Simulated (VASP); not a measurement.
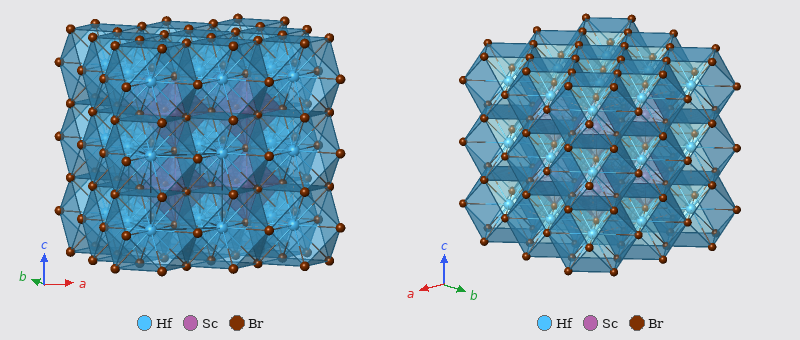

Polyhedra are drawn about Hf and Sc (bonds: Br–Hf below 4.2 Å and Br–Sc below 3 Å); other atoms are plain spheres. Two views of the same piece.

The compound is HfScBr3 (space group Pm-3m, No. 221), taken as the geometry relaxed with VASP Kohn-Sham DFT of a periodic cell, PBE, VASP PAW PBE potentials, recommended in VASP; the starting structure was generated, so it need not be a known form of this composition.

What figure surrounds each Hf or Sc atom, and what does it share with the other drawn polyhedra?

Answer. Hf: HfBr12 cuboctahedron, sharing corners with twelve neighbours and faces with 14 neighbours; Sc: ScBr6 octahedron, sharing faces with eight neighbours and corners with six neighbours.

How do these polyhedra hang together as a whole?

Answer. They form a three-dimensional framework of corner- and face-sharing cuboctahedra and octahedra.

How far apart are the centres of linked polyhedra?

Answer. Centre to centre across a shared corner: 5.30 to 7.49 Å; across a shared face: 4.59 to 5.30 Å.

Time and hardware: the PBE cell relaxation behind this (5 atoms in its input) took 20 min (wall time) on one MPI rank of Intel Xeon Platinum 8488C (Sapphire Rapids). The command was `mpirun -np 1 vasp_std > vasp.out`. The host was shared with other jobs, which can slow a run.

Follow-up:

The output of the VASP run above holds a warning:

```
Your highest band is occupied at some k-points! Unless you are
performing a calculation for an insulator or semiconductor, without
unoccupied bands, you have included TOO FEW BANDS!! Please increase
the parameter NBANDS in file INCAR to ensure that the highest band
is unoccupied at all k-points. It is always recommended to include
a few unoccupied bands to accelerate the convergence of
molecular-dynamics runs (even for insulators or semiconductors),
since the presence of unoccupied bands improves wavefunction
prediction and helps to suppress 'band-crossings'.
```

With 25 bands the highest one wasn't always empty. A run without an empty band can't tell whether further states should be occupied, and if they should, its results are off.

So the calculation was run again with this line in the INCAR, all else as before:

```
NBANDS = 35
```

The warning no longer appears.

|  | first run | second run |
| --- | --- | --- |
| relaxed length of the first cell vector (Å) | 5.297 | 5.299 |

Here the values hardly move, which could only be known by checking. The table's cell vectors are those of the input file, which needn't be the axes named or drawn above.

Both runs used VASP 6.6.1, the later one in a build with local bug fixes. The second took 6.0 min on one core of an Intel Xeon 6975P-C, on a shared host.
